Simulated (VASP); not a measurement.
# SbW2: geometry relaxation (part 2 of 2)

Continued. System: SbW2 (Fm-3m, 3 atoms in the cell). Method: Kohn-Sham DFT of a periodic cell, PBE, VASP PAW PBE potentials, recommended, no spin polarisation (VASP 6.6.1); cutoff 600 eV, 7×7×7 k-mesh, fermi-dirac of 0.05 eV. The structure was built on a prototype by a generator; it need not be a known phase. It belongs to a series of runs on one base structure; here: pressure_gpa = 2.

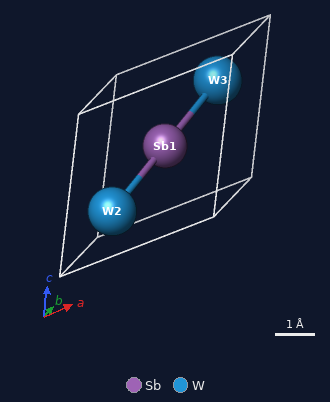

The geometry at step 1, counting from 0 (ball-and-stick view of the cell of the calculation, seen slightly off an axis; atoms are numbered from 1 in the order of the input).

Parts of OUTCAR, continued:
```
 POSITION                                       TOTAL-FORCE (eV/Angst)
 -----------------------------------------------------------------------------------
      3.13301      3.13301      3.13301        -0.000000      0.000000      0.000000
      1.56651      1.56651      1.56651         0.000000      0.000000      0.000000
      4.69951      4.69951      4.69951        -0.000000     -0.000000     -0.000000
 -----------------------------------------------------------------------------------
    total drift:                                0.000000      0.000000      0.000000

  FREE ENERGIE OF THE ION-ELECTRON SYSTEM (eV)
  ---------------------------------------------------
  free  energy   TOTEN  =       -25.6002859599 eV

  energy  without entropy=      -25.5646709358  energy(sigma->0) =      -25.58247845

  enthalpy is  TOTEN    =       -24.8325095713 eV   P V=        0.7677763886

--------------------------------------- Ionic step        2  -------------------------------------------

 number of electron      32.9999997 magnetization

------------------------ aborting loop because EDIFF is reached ----------------------------------------

  FORCE on cell =-STRESS in cart. coord.  units (eV):
  Direction    XX          YY          ZZ          XY          YZ          ZX
  --------------------------------------------------------------------------------------
  Ewald    -992.73265  -992.73265  -992.73265    -0.00000     0.00000     0.00000
  Hartree   257.18936   257.18936   257.18936     0.00000     0.00000     0.00000
  E(xc)    -154.33168  -154.33168  -154.33168     0.00000     0.00000     0.00000
  Local     126.86361   126.86361   126.86361     0.00000     0.00000     0.00000
  n-local    73.14710    75.96829    76.00399    -2.00185     2.02905    -2.25003
  augment   115.99875   115.99875   115.99875     0.00000     0.00000     0.00000
  Kinetic   389.52427   391.30797   392.78342    -0.58584     0.84652    -0.75222
  Fock        0.00000     0.00000     0.00000     0.00000     0.00000     0.00000
  -------------------------------------------------------------------------------------
  Total        2.3605272      2.3605272      2.3605272     -0.0000000     -0.0000000      0.0000000
  in kB       63.5489032     63.5489032     63.5489032     -0.0000000     -0.0000000      0.0000000
  external PRESSURE =      43.5489032 kB  Pullay stress =      20.0000000 kB

 VOLUME and BASIS-vectors are now :
 -----------------------------------------------------------------------------
  energy-cutoff  :      600.00
  volume of cell :       59.51
      direct lattice vectors                 reciprocal lattice vectors
     0.000000000  3.098802126  3.098802126    -0.161352671  0.161352671  0.161352671
     3.098802126  0.000000000  3.098802126     0.161352671 -0.161352671  0.161352671
     3.098802126  3.098802126 -0.000000000     0.161352671  0.161352671 -0.161352671

 POSITION                                       TOTAL-FORCE (eV/Angst)
 -----------------------------------------------------------------------------------
      3.09880      3.09880      3.09880        -0.000000      0.000000     -0.000000
      1.54940      1.54940      1.54940        -0.000000      0.000000      0.000000
      4.64820      4.64820      4.64820         0.000000     -0.000000     -0.000000
 -----------------------------------------------------------------------------------
    total drift:                                0.000000      0.000000      0.000000

  FREE ENERGIE OF THE ION-ELECTRON SYSTEM (eV)
  ---------------------------------------------------
  free  energy   TOTEN  =       -25.5605934461 eV

  energy  without entropy=      -25.5270411887  energy(sigma->0) =      -25.54381732

  enthalpy is  TOTEN    =       -24.8176924428 eV   P V=        0.7429010033

--------------------------------------- Ionic step        3  -------------------------------------------

 number of electron      33.0000000 magnetization

 Free energy of the ion-electron system (eV)
  ---------------------------------------------------
  Ewald energy   TEWEN  =     -2955.52254005
  -Hartree energ DENC   =      -780.82553435
  -exchange      EXHF   =         0.00000000
  -V(xc)+E(xc)   XCENC  =        67.34819782
  PAW double counting   =      4704.35718264    -4613.10129922
  entropy T*S    EENTRO =        -0.03497053
  eigenvalues    EBANDS =      -507.90122043
  Solvation  Ediel_sol  =         0.00000000
  ext. energy  EPLUGINS =         0.00000000
  ---------------------------------------------------
  free energy    TOTEN  =       -25.59609851 eV

  energy without entropy =      -25.56112798  energy(sigma->0) =      -25.57861324

 E-fermi :   9.4633     XC(G=0): -11.7995     alpha+bet :-15.3667

 val. band max:        9.4429661442   @ k =  -0.4286   0.1429   0.0000
 cond. band min:       9.4723395157   @ k =   0.2857   0.2857   0.0000
 fundamental gap:      0.0293733715
 Fermi energy:         9.4632966295

 k-point     1 :       0.0000    0.0000    0.0000
  band No.  band energies     occupation
      1     -64.5921      2.00000
      2     -64.5605      2.00000
      3     -28.9019      2.00000
      4     -28.9019      2.00000
      5     -28.9019      2.00000
      6     -28.7079      2.00000
      7     -28.7079      2.00000
      8     -28.7079      2.00000
      9      -2.8203      2.00000
     10       4.3603      2.00000
     11       4.3603      2.00000
     12       4.3603      2.00000
     13       6.3885      2.00000
     14       6.3885      2.00000
     15      10.3379      0.00000
     16      11.1441      0.00000
     17      11.1441      0.00000
     18      11.1441      0.00000
     19      13.0338      0.00000
     20      13.0338      0.00000

 k-point     2 :       0.1429    0.0000    0.0000
  band No.  band energies     occupation
      1     -64.5905      2.00000
      2     -64.5620      2.00000
      3     -28.8959      2.00000
      4     -28.8930      2.00000
      5     -28.8930      2.00000
      6     -28.7198      2.00000
      7     -28.7181      2.00000
      8     -28.7181      2.00000
      9      -2.6097      2.00000
     10       4.1294      2.00000
     11       4.4933      2.00000
     12       4.4933      2.00000
     13       6.5479      2.00000
     14       6.5479      2.00000
     15      10.4813      0.00000
     16      10.7915      0.00000
     17      10.7915      0.00000
     18      11.0140      0.00000
     19      11.8377      0.00000
     20      11.8377      0.00000

 k-point     3 :       0.2857    0.0000    0.0000
  band No.  band energies     occupation
      1     -64.5861      2.00000
      2     -64.5662      2.00000
      3     -28.8766      2.00000
      4     -28.8677      2.00000
      5     -28.8677      2.00000
      6     -28.7524      2.00000
      7     -28.7464      2.00000
      8     -28.7464      2.00000
      9      -2.0729      2.00000
     10       3.6764      2.00000
     11       4.8312      2.00000
     12       4.8312      2.00000
     13       7.0289      2.00000
     14       7.0289      2.00000
     15       9.3073      1.91545
     16       9.9527      0.00011
     17       9.9527      0.00011
     18      10.1847      0.00000
     19      10.4447      0.00000
     20      10.4447      0.00000

 k-point     4 :       0.4286    0.0000    0.0000
  band No.  band energies     occupation
      1     -64.5796      2.00000
      2     -64.5725      2.00000
      3     -28.8428      2.00000
      4     -28.8304      2.00000
      5     -28.8304      2.00000
      6     -28.7969      2.00000
      7     -28.7861      2.00000
      8     -28.7861      2.00000
      9      -1.5482      2.00000
     10       3.3093      2.00000
     11       5.1618      2.00000
     12       5.1618      2.00000
     13       7.7645      2.00000
     14       7.7645      2.00000
     15       8.5873      2.00000
     16       8.8598      1.99999
     17       9.2267      1.98255
     18       9.2267      1.98255
     19       9.2758      1.95408
     20       9.2758      1.95408

 k-point     5 :       0.1429    0.1429    0.0000
  band No.  band energies     occupation
      1     -64.5901      2.00000
      2     -64.5624      2.00000
      3     -28.9092      2.00000
      4     -28.9092      2.00000
      5     -28.8575      2.00000
      6     -28.7593      2.00000
      7     -28.7027      2.00000
      8     -28.7027      2.00000
      9      -2.5411      2.00000
     10       3.9049      2.00000
     11       4.6331      2.00000
     12       4.6331      2.00000
     13       6.4837      2.00000
     14       6.6625      2.00000
     15      10.4077      0.00000
     16      10.4215      0.00000
     17      10.4215      0.00000
     18      11.1993      0.00000
     19      11.2677      0.00000
     20      13.0053      0.00000

 [... the levels of 14 k-points are left out ...]

 k-point    20 :      -0.2857    0.4286    0.1429
  band No.  band energies     occupation
      1     -64.5766      2.00000
      2     -64.5753      2.00000
      3     -28.9614      2.00000
      4     -28.9401      2.00000
      5     -28.8419      2.00000
      6     -28.7813      2.00000
      7     -28.6859      2.00000
      8     -28.6703      2.00000
      9      -1.0645      2.00000
     10       3.5047      2.00000
     11       4.0310      2.00000
     12       5.9077      2.00000
     13       6.7498      2.00000
     14       7.5466      2.00000
     15       7.6616      2.00000
     16       9.0279      1.99967
     17       9.2235      1.98362
     18       9.8609      0.00070
     19      10.0416      0.00002
     20      10.4113      0.00000

------------------------ aborting loop because EDIFF is reached ----------------------------------------

  FORCE on cell =-STRESS in cart. coord.  units (eV):
  Direction    XX          YY          ZZ          XY          YZ          ZX
  --------------------------------------------------------------------------------------
  Ewald    -985.17471  -985.17471  -985.17471     0.00000     0.00000    -0.00000
  Hartree   260.27539   260.27539   260.27539     0.00000     0.00000     0.00000
  E(xc)    -153.95826  -153.95826  -153.95826     0.00000     0.00000     0.00000
  Local     120.68236   120.68236   120.68236     0.00000     0.00000     0.00000
  n-local    71.99889    74.74323    74.83333    -1.95814     2.01633    -2.22813
  augment   116.09924   116.09924   116.09924     0.00000     0.00000     0.00000
  Kinetic   388.29621   390.07444   391.62445    -0.59078     0.82714    -0.70202
  Fock        0.00000     0.00000     0.00000     0.00000     0.00000     0.00000
  -------------------------------------------------------------------------------------
  Total        0.7581457      0.7581457      0.7581457      0.0000000      0.0000000      0.0000000
  in kB       19.9477799     19.9477799     19.9477799      0.0000000      0.0000000      0.0000000
  external PRESSURE =      -0.0522201 kB  Pullay stress =      20.0000000 kB

 VOLUME and BASIS-vectors are now :
 -----------------------------------------------------------------------------
  energy-cutoff  :      600.00
  volume of cell :       60.89
      direct lattice vectors                 reciprocal lattice vectors
     0.000000000  3.122575129  3.122575129    -0.160124250  0.160124250  0.160124250
     3.122575129  0.000000000  3.122575129     0.160124250 -0.160124250  0.160124250
     3.122575129  3.122575129 -0.000000000     0.160124250  0.160124250 -0.160124250

 POSITION                                       TOTAL-FORCE (eV/Angst)
 -----------------------------------------------------------------------------------
      3.12258      3.12258      3.12258        -0.000000     -0.000000     -0.000000
      1.56129      1.56129      1.56129        -0.000000     -0.000000     -0.000000
      4.68386      4.68386      4.68386         0.000000      0.000000      0.000000
 -----------------------------------------------------------------------------------
    total drift:                                0.000000      0.000000      0.000000

  FREE ENERGIE OF THE ION-ELECTRON SYSTEM (eV)
  ---------------------------------------------------
  free  energy   TOTEN  =       -25.5960985100 eV

  energy  without entropy=      -25.5611279754  energy(sigma->0) =      -25.57861324

  enthalpy is  TOTEN    =       -24.8359681167 eV   P V=        0.7601303933

 reached required accuracy - stopping structural energy minimisation
```

CONTCAR:
```
SbW2
   1.00000000000000
     0.0000000000000000    3.1225751292775419    3.1225751292775419
     3.1225751292775419    0.0000000000000000    3.1225751292775419
     3.1225751292775419    3.1225751292775419   -0.0000000000000000
  Sb              W
     1     2
Direct
     0.5000000000000000    0.5000000000000000    0.5000000000000000
     0.2500000000000000    0.2500000000000000    0.2500000000000000
     0.7500000000000000    0.7500000000000000    0.7500000000000000

  0.00000000E+00  0.00000000E+00  0.00000000E+00
  0.00000000E+00  0.00000000E+00  0.00000000E+00
  0.00000000E+00  0.00000000E+00  0.00000000E+00
```

Trajectory as extended XYZ (Å, eV, eV/Å), 3 frames, from step=0 to step=2:
```
3
Lattice="0.0000 3.1330 3.1330 3.1330 0.0000 3.1330 3.1330 3.1330 0.0000" Properties=species:S:1:pos:R:3:forces:R:3 step=0 energy=-25.60029
Sb    3.1330    3.1330    3.1330    0.0000   0.0000   0.0000
W     1.5665    1.5665    1.5665    0.0000   0.0000   0.0000
W     4.6995    4.6995    4.6995    0.0000   0.0000   0.0000
3
Lattice="0.0000 3.0988 3.0988 3.0988 0.0000 3.0988 3.0988 3.0988 -0.0000" Properties=species:S:1:pos:R:3:forces:R:3 step=1 energy=-25.56059
Sb    3.0988    3.0988    3.0988    0.0000   0.0000   0.0000
W     1.5494    1.5494    1.5494    0.0000   0.0000   0.0000
W     4.6482    4.6482    4.6482    0.0000   0.0000   0.0000
3
Lattice="0.0000 3.1226 3.1226 3.1226 0.0000 3.1226 3.1226 3.1226 -0.0000" Properties=species:S:1:pos:R:3:forces:R:3 step=2 energy=-25.59610
Sb    3.1226    3.1226    3.1226    0.0000   0.0000   0.0000
W     1.5613    1.5613    1.5613    0.0000   0.0000   0.0000
W     4.6839    4.6839    4.6839    0.0000   0.0000   0.0000
```

The run was set up as follows.

INCAR:
```
SYSTEM = SbW2
ALGO     = Normal         ! electronic algorithm
EDIFF    = 1E-7           ! SCF threshold, eV
EDIFFG   = -0.02          ! ionic threshold
ENCUT    = 600            ! plane-wave cutoff, eV
GGA      = PE             ! functional
IBRION   = 2              ! ionic algorithm
ISIF     = 3              ! what is computed and relaxed
ISMEAR   = -1             ! smearing method
LASPH    = .TRUE.         ! aspherical terms in the spheres
LCHARG   = .FALSE.        ! write CHGCAR
LREAL    = .FALSE.        ! projectors in reciprocal space
LWAVE    = .FALSE.        ! write WAVECAR
NELM     = 60             ! most SCF steps
NSW      = 60             ! ionic steps
PREC     = Accurate       ! precision mode
PSTRESS  = 20           
SIGMA    = 0.05           ! smearing width, eV
```

KPOINTS:
```
k-points
0
G
  7 7 7
  0 0 0
```

POSCAR:
```
SbW2
1.0
    0.0000000000      3.1330100000      3.1330100000
    3.1330100000      0.0000000000      3.1330100000
    3.1330100000      3.1330100000      0.0000000000
Sb W
1 2
Direct
    0.5000000000      0.5000000000      0.5000000000
    0.2500000000      0.2500000000      0.2500000000
    0.7500000000      0.7500000000      0.7500000000
```

Launched with:
```bash
mpirun -np 1 vasp_std > vasp.out
```

Results in brief:

- outcome: converged
- space group (tolerance 0.01 Å): Fm-3m (225)
- electrons treated: 33
- free energy: −25.5961 eV
- Fermi energy: 9.463 eV
- gap on the k-point mesh: none (metallic)
- pressure: 1.99 GPa
- final volume: 60.89 Å³
- largest force (length of the vector) at the end: under 0.001 eV/Å
- final cell: a = 4.416 Å, b = 4.416 Å, c = 4.416 Å, α = 60.00°, β = 60.00°, γ = 60.00°
- hardware: 1 thread of Intel Xeon (Granite Rapids), 192 GiB of memory available, shared host
- wall time: 38 s
- peak memory: 0.22 GiB

Notes:

Spin–orbit coupling is left out, which matters for W.

Checking the settings:

The output of the VASP run above holds a warning:

```
Your highest band is occupied at some k-points! Unless you are
performing a calculation for an insulator or semiconductor, without
unoccupied bands, you have included TOO FEW BANDS!! Please increase
the parameter NBANDS in file INCAR to ensure that the highest band
is unoccupied at all k-points. It is always recommended to include
a few unoccupied bands to accelerate the convergence of
molecular-dynamics runs (even for insulators or semiconductors),
since the presence of unoccupied bands improves wavefunction
prediction and helps to suppress 'band-crossings'.
```

With 20 bands the highest one wasn't always empty. A run without an empty band can't tell whether further states should be occupied, and if they should, its results are off.

The run was repeated with this line in the INCAR, all else as before:

```
NBANDS = 28
```

The warning no longer appears.

|  | first run | second run |
| --- | --- | --- |
| energy per atom, σ → 0 (eV) | -8.5262 | -8.5262 |
| relaxed volume per atom (Å³) | 20.30 | 20.30 |
| relaxed length of the first cell vector (Å) | 4.416 | 4.416 |

Here the values hardly move, which could only be known by checking.

Both runs used VASP 6.6.1, the later one in a build with local bug fixes. The second took 85 s on one core of an Intel Xeon Platinum 8375C, on a shared host.
